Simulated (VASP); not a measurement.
Potential calculation of InGe$_{2}$P (part 2 of 2)

The same run, continued: InGe$_{2}$P (interface cell, 8 atoms in the cell); Kohn-Sham DFT of a periodic cell, LDA, VASP PAW LDA potentials, recommended, no spin polarisation (VASP 6.6.1); cutoff 220 eV, 3×2×2 k-mesh, Gaussian smearing of 0.05 eV. 

Geometry of the input (Å; fractional positions):
```
4.0937  0.0000  -0.0000
0.0000  5.7894  0.0000
0.0000  0.0000  8.1917
Ge 0.0000  0.0000  0.0000
Ge 0.5000  0.5000  0.2391
Ge 0.0000  0.2500  0.2391
Ge 0.5000  0.7500  0.0000
In 0.0000  0.0000  0.4782
In 0.5000  0.5000  0.7391
P  0.0000  0.2500  0.7391
P  0.5000  0.7500  0.4782
```

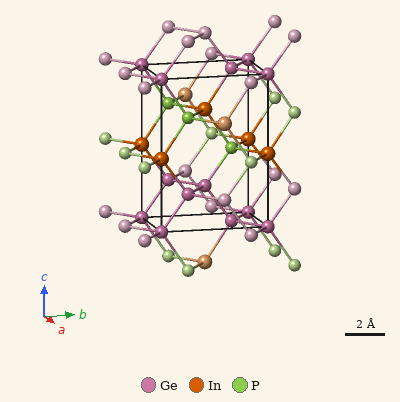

*The structure (ball-and-stick view of the cell of the calculation, seen slightly off an axis; neighbours outside the cell are drawn fainter). An atom can appear more than once, as a periodic image.*

**Parts of OUTCAR, continued**
```
     50       6.7944      0.00000
     51       6.9443      0.00000
     52       7.3311      0.00000
     53       8.7365      0.00000
     54       8.7909      0.00000
     55       9.8011      0.00000

 k-point     3 :       0.0000    0.5000    0.0000
  band No.  band energies     occupation
      1     -20.4820      2.00000
      2     -20.4757      2.00000
      3     -20.4553      2.00000
      4     -20.4544      2.00000
      5     -20.4516      2.00000
      6     -20.4406      2.00000
      7     -20.4045      2.00000
      8     -20.3925      2.00000
      9     -20.3890      2.00000
     10     -20.3724      2.00000
     11     -20.2015      2.00000
     12     -20.1816      2.00000
     13     -20.1716      2.00000
     14     -20.1557      2.00000
     15     -20.1519      2.00000
     16     -20.1290      2.00000
     17     -20.1189      2.00000
     18     -20.1184      2.00000
     19     -20.0938      2.00000
     20     -20.0871      2.00000
     21      -9.9098      2.00000
     22      -9.8381      2.00000
     23      -9.7701      2.00000
     24      -9.7501      2.00000
     25      -9.6855      2.00000
     26      -9.6784      2.00000
     27      -9.6583      2.00000
     28      -9.6328      2.00000
     29      -9.5681      2.00000
     30      -9.5342      2.00000
     31      -6.5715      2.00000
     32      -6.3923      2.00000
     33      -5.3670      2.00000
     34      -5.3562      2.00000
     35      -2.0605      2.00000
     36      -2.0073      2.00000
     37       0.6861      2.00000
     38       0.7020      2.00000
     39       2.7158      2.00000
     40       2.7847      2.00000
     41       2.9225      2.00000
     42       3.0401      2.00000
     43       3.6199      2.00000
     44       3.6565      2.00000
     45       3.8705      2.00000
     46       3.9802      2.00000
     47       4.9580      0.33001
     48       5.1874      0.00000
     49       6.5733      0.00000
     50       6.6795      0.00000
     51       7.3464      0.00000
     52       7.4887      0.00000
     53       8.7795      0.00000
     54       8.8618      0.00000
     55       8.8965      0.00000

 k-point     4 :       0.3333    0.5000    0.0000
  band No.  band energies     occupation
      1     -20.4743      2.00000
      2     -20.4688      2.00000
      3     -20.4544      2.00000
      4     -20.4502      2.00000
      5     -20.4399      2.00000
      6     -20.4322      2.00000
      7     -20.4140      2.00000
      8     -20.4086      2.00000
      9     -20.4036      2.00000
     10     -20.3884      2.00000
     11     -20.2078      2.00000
     12     -20.1927      2.00000
     13     -20.1825      2.00000
     14     -20.1663      2.00000
     15     -20.1602      2.00000
     16     -20.1467      2.00000
     17     -20.1246      2.00000
     18     -20.1111      2.00000
     19     -20.1015      2.00000
     20     -20.0966      2.00000
     21      -9.9049      2.00000
     22      -9.8518      2.00000
     23      -9.8090      2.00000
     24      -9.7194      2.00000
     25      -9.6799      2.00000
     26      -9.6569      2.00000
     27      -9.6504      2.00000
     28      -9.6408      2.00000
     29      -9.5552      2.00000
     30      -9.5534      2.00000
     31      -5.9983      2.00000
     32      -5.7776      2.00000
     33      -4.6536      2.00000
     34      -4.6096      2.00000
     35      -2.3661      2.00000
     36      -2.3083      2.00000
     37      -0.9758      2.00000
     38      -0.9118      2.00000
     39       1.0833      2.00000
     40       1.1357      2.00000
     41       2.1089      2.00000
     42       2.1727      2.00000
     43       3.1947      2.00000
     44       3.2099      2.00000
     45       3.6028      2.00000
     46       3.6699      2.00000
     47       5.8856      0.00000
     48       6.0399      0.00000
     49       7.6318      0.00000
     50       7.8416      0.00000
     51       8.2624      0.00000
     52       8.5195      0.00000
     53       8.8953      0.00000
     54       8.9565      0.00000
     55       9.2344      0.00000

 k-point     5 :       0.0000    0.0000    0.5000
  band No.  band energies     occupation
      1     -20.4971      2.00000
      2     -20.4545      2.00000
      3     -20.4511      2.00000
      4     -20.4434      2.00000
      5     -20.4385      2.00000
      6     -20.4306      2.00000
      7     -20.4139      2.00000
      8     -20.3861      2.00000
      9     -20.3782      2.00000
     10     -20.3575      2.00000
     11     -20.2059      2.00000
     12     -20.1705      2.00000
     13     -20.1666      2.00000
     14     -20.1657      2.00000
     15     -20.1459      2.00000
     16     -20.1280      2.00000
     17     -20.1127      2.00000
     18     -20.1015      2.00000
     19     -20.0949      2.00000
     20     -20.0878      2.00000
     21      -9.9065      2.00000
     22      -9.8511      2.00000
     23      -9.7711      2.00000
     24      -9.7280      2.00000
     25      -9.6807      2.00000
     26      -9.6633      2.00000
     27      -9.6585      2.00000
     28      -9.6421      2.00000
     29      -9.5673      2.00000
     30      -9.5364      2.00000
     31      -7.0559      2.00000
     32      -6.7365      2.00000
     33      -4.7743      2.00000
     34      -4.0716      2.00000
     35      -3.1500      2.00000
     36      -1.5471      2.00000
     37       0.7836      2.00000
     38       0.9791      2.00000
     39       1.5686      2.00000
     40       1.8553      2.00000
     41       2.3580      2.00000
     42       2.5853      2.00000
     43       3.1841      2.00000
     44       3.3657      2.00000
     45       4.2428      2.00000
     46       4.6986      2.00000
     47       6.0670      0.00000
     48       6.2425      0.00000
     49       6.7408      0.00000
     50       7.1836      0.00000
     51       7.7565      0.00000
     52       7.9520      0.00000
     53       8.1231      0.00000
     54       8.5965      0.00000
     55       8.8867      0.00000

 k-point     6 :       0.3333    0.0000    0.5000
  band No.  band energies     occupation
      1     -20.4806      2.00000
      2     -20.4644      2.00000
      3     -20.4579      2.00000
      4     -20.4467      2.00000
      5     -20.4277      2.00000
      6     -20.4220      2.00000
      7     -20.4086      2.00000
      8     -20.4009      2.00000
      9     -20.3882      2.00000
     10     -20.3832      2.00000
     11     -20.2003      2.00000
     12     -20.1827      2.00000
     13     -20.1689      2.00000
     14     -20.1665      2.00000
     15     -20.1543      2.00000
     16     -20.1307      2.00000
     17     -20.1192      2.00000
     18     -20.1082      2.00000
     19     -20.0925      2.00000
     20     -20.0846      2.00000
     21      -9.9043      2.00000
     22      -9.8649      2.00000
     23      -9.8036      2.00000
     24      -9.7012      2.00000
     25      -9.6697      2.00000
     26      -9.6596      2.00000
     27      -9.6492      2.00000
     28      -9.6422      2.00000
     29      -9.5558      2.00000
     30      -9.5502      2.00000
     31      -6.3021      2.00000
     32      -5.9794      2.00000
     33      -4.5866      2.00000
     34      -3.9553      2.00000
     35      -3.1583      2.00000
     36      -1.8133      2.00000
     37      -0.0994      2.00000
     38       0.2802      2.00000
     39       1.0693      2.00000
     40       1.2896      2.00000
     41       1.5833      2.00000
     42       1.7506      2.00000
     43       2.4046      2.00000
     44       2.4549      2.00000
     45       3.0224      2.00000
     46       3.1840      2.00000
     47       5.9272      0.00000
     48       6.2860      0.00000
     49       7.3927      0.00000
     50       7.4875      0.00000
     51       8.0141      0.00000
     52       8.2325      0.00000
     53       8.5260      0.00000
     54       8.6183      0.00000
     55       9.7630      0.00000

 k-point     7 :       0.0000    0.5000    0.5000
  band No.  band energies     occupation
      1     -20.4697      2.00000
      2     -20.4656      2.00000
      3     -20.4483      2.00000
      4     -20.4446      2.00000
      5     -20.4293      2.00000
      6     -20.4235      2.00000
      7     -20.4104      2.00000
      8     -20.3925      2.00000
      9     -20.3818      2.00000
     10     -20.3648      2.00000
     11     -20.1879      2.00000
     12     -20.1836      2.00000
     13     -20.1688      2.00000
     14     -20.1628      2.00000
     15     -20.1480      2.00000
     16     -20.1264      2.00000
     17     -20.1170      2.00000
     18     -20.1119      2.00000
     19     -20.0999      2.00000
     20     -20.0827      2.00000
     21      -9.9069      2.00000
     22      -9.8350      2.00000
     23      -9.7688      2.00000
     24      -9.7499      2.00000
     25      -9.6846      2.00000
     26      -9.6781      2.00000
     27      -9.6599      2.00000
     28      -9.6324      2.00000
     29      -9.5682      2.00000
     30      -9.5348      2.00000
     31      -6.4408      2.00000
     32      -6.1484      2.00000
     33      -5.7950      2.00000
     34      -5.6232      2.00000
     35      -1.1944      2.00000
     36      -1.0875      2.00000
     37      -0.2654      2.00000
     38      -0.1434      2.00000
     39       2.5258      2.00000
     40       2.7032      2.00000
     41       3.0092      2.00000
     42       3.1922      2.00000
     43       3.2416      2.00000
     44       3.4204      2.00000
     45       3.4613      2.00000
     46       3.5312      2.00000
     47       6.0353      0.00000
     48       6.1332      0.00000
     49       6.7935      0.00000
     50       6.9216      0.00000
     51       7.7476      0.00000
     52       7.9857      0.00000
     53       8.7837      0.00000
     54       8.8799      0.00000
     55       9.4372      0.00000

 k-point     8 :       0.3333    0.5000    0.5000
  band No.  band energies     occupation
      1     -20.4779      2.00000
      2     -20.4765      2.00000
      3     -20.4551      2.00000
      4     -20.4534      2.00000
      5     -20.4435      2.00000
      6     -20.4326      2.00000
      7     -20.4184      2.00000
      8     -20.4038      2.00000
      9     -20.3874      2.00000
     10     -20.3761      2.00000
     11     -20.2111      2.00000
     12     -20.1973      2.00000
     13     -20.1860      2.00000
     14     -20.1674      2.00000
     15     -20.1573      2.00000
     16     -20.1490      2.00000
     17     -20.1233      2.00000
     18     -20.1136      2.00000
     19     -20.1066      2.00000
     20     -20.0819      2.00000
     21      -9.9044      2.00000
     22      -9.8535      2.00000
     23      -9.8063      2.00000
     24      -9.7208      2.00000
     25      -9.6773      2.00000
     26      -9.6571      2.00000
     27      -9.6504      2.00000
     28      -9.6421      2.00000
     29      -9.5541      2.00000
     30      -9.5532      2.00000
     31      -5.8958      2.00000
     32      -5.5782      2.00000
     33      -5.0626      2.00000
     34      -4.8812      2.00000
     35      -2.0179      2.00000
     36      -1.9664      2.00000
     37      -0.8116      2.00000
     38      -0.6867      2.00000
     39       1.1289      2.00000
     40       1.2483      2.00000
     41       1.4418      2.00000
     42       1.5137      2.00000
     43       2.9514      2.00000
     44       3.1021      2.00000
     45       3.4289      2.00000
     46       3.5809      2.00000
     47       6.5747      0.00000
     48       6.7150      0.00000
     49       7.3428      0.00000
     50       7.4056      0.00000
     51       8.7843      0.00000
     52       8.9773      0.00000
     53       9.1366      0.00000
     54       9.2023      0.00000
     55       9.9019      0.00000

------------------------ aborting loop because EDIFF is reached ----------------------------------------

  FORCE on cell =-STRESS in cart. coord.  units (eV):
  Direction    XX          YY          ZZ          XY          YZ          ZX
  --------------------------------------------------------------------------------------
  -------------------------------------------------------------------------------------
  Total      -39.6383863    -43.6519509    -40.4328205      0.0000000     -0.9439815      0.0000000
  in kB     -327.1151977   -360.2370804   -333.6712542      0.0000000     -7.7901931      0.0000000
  external PRESSURE =    -340.3411774 kB  Pullay stress =       0.0000000 kB

 VOLUME and BASIS-vectors are now :
 -----------------------------------------------------------------------------
  energy-cutoff  :      220.00
  volume of cell :      194.14
      direct lattice vectors                 reciprocal lattice vectors
     4.093726474  0.000000000  0.000000000     0.244276213  0.000000000  0.000000000
     0.000000000  5.789403500  0.000000000     0.000000000  0.172729367  0.000000000
     0.000000000  0.000000000  8.191683895     0.000000000  0.000000000  0.122075023

 POSITION                                       TOTAL-FORCE (eV/Angst)
 -----------------------------------------------------------------------------------
      0.00000      0.00000      0.00000         0.000000      0.280436     -0.663049
      2.04686      2.89470      1.95882         0.000000      0.107324      0.328570
      0.00000      1.44735      1.95882         0.000000      1.353261     -1.111034
      2.04686      4.34205      0.00000         0.000000      0.646469     -0.042148
      0.00000      0.00000      3.91764         0.000000     -0.444106      1.182098
      2.04686      2.89470      6.05466         0.000000      0.161734     -0.185114
      0.00000      1.44735      6.05466         0.000000     -1.142328      0.602169
      2.04686      4.34205      3.91764         0.000000     -0.962791     -0.111493
 -----------------------------------------------------------------------------------
    total drift:                               -0.000000     -0.000052      0.020731

  FREE ENERGIE OF THE ION-ELECTRON SYSTEM (eV)
  ---------------------------------------------------
  free  energy   TOTEN  =       -36.3748967362 eV

  energy  without entropy=      -36.3700112620  energy(sigma->0) =      -36.37245400
```

**CONTCAR**
```
InGe2P
   1.00000000000000
     4.0937264739000003    0.0000000000000000    0.0000000000000000
     0.0000000000000000    5.7894034999999997    0.0000000000000000
     0.0000000000000000    0.0000000000000000    8.1916838946000006
  Ge              In              P
     4     2     2
Direct
     0.0000000000000000    0.0000000000000000    0.0000000000000000
     0.5000000000000000    0.5000000000000000    0.2391231368000035
     0.0000000000000000    0.2500000000000000    0.2391231368000035
     0.5000000000000000    0.7500000000000000    0.0000000000000000
     0.0000000000000000    0.0000000000000000    0.4782462735999999
     0.5000000000000000    0.5000000000000000    0.7391231368000035
     0.0000000000000000    0.2500000000000000    0.7391231368000035
     0.5000000000000000    0.7500000000000000    0.4782462735999999

  0.00000000E+00  0.00000000E+00  0.00000000E+00
  0.00000000E+00  0.00000000E+00  0.00000000E+00
  0.00000000E+00  0.00000000E+00  0.00000000E+00
  0.00000000E+00  0.00000000E+00  0.00000000E+00
  0.00000000E+00  0.00000000E+00  0.00000000E+00
  0.00000000E+00  0.00000000E+00  0.00000000E+00
  0.00000000E+00  0.00000000E+00  0.00000000E+00
  0.00000000E+00  0.00000000E+00  0.00000000E+00
```

**Summary**

```json
{"quantity": "outcome", "value": "converged"}
{"quantity": "electrons treated", "value": "92"}
{"quantity": "free energy", "value": "−36.3749 eV"}
{"quantity": "gap on the k-point mesh", "value": "0.06 eV"}
{"quantity": "largest force (length of the vector)", "value": "1.751 eV/Å"}
{"quantity": "hardware", "value": "2 threads of Intel Xeon (Sapphire Rapids), 192 GiB of memory available, shared host"}
{"quantity": "wall time", "value": "20 s (CPU time 39 s)"}
{"quantity": "peak memory", "value": "0.14 GiB"}
```

**Notes**

The mesh needn't hold the band edges, so the true gap of this method can differ. The k-point mesh may be coarse for a cell of this size, so the results may not be converged.

Refining the calculation:

A setting needs another look in the VASP run above. ENCUT = 220 eV lies below the default cutoff (ENMAX) of the Ge_d potential. An incomplete basis shows most in the stress, where it acts as a false pressure (Pulay stress), and so also in a relaxed cell. The usual choice for stresses is about 1.3 times the largest ENMAX.

The run was repeated with this line in the INCAR, all else as before:

```
ENCUT = 410
```

|  | first run | second run |
| --- | --- | --- |
| pressure (GPa) | -34.03 | -1.16 |
| largest force on an atom (eV/Å) | 1.751 | 1.796 |

With the change the pressure rises by 32.87 GPa and the largest force rises by 0.045 eV/Å. As far as this setting goes, the second run's values are the better ones. The other settings and the input cell are as before, and weren't tested.

Both runs used VASP 6.6.1, the later one in a build with local bug fixes that don't change this comparison. The second took 28 s on one core of an Intel Xeon 6975P-C, on a shared host.

The run was launched with:

```sh
cat potpaw_LDA.64/Ge_d/POTCAR potpaw_LDA.64/In_d/POTCAR potpaw_LDA.64/P/POTCAR > POTCAR
mpirun -np 2 vasp_std > vasp.out
```
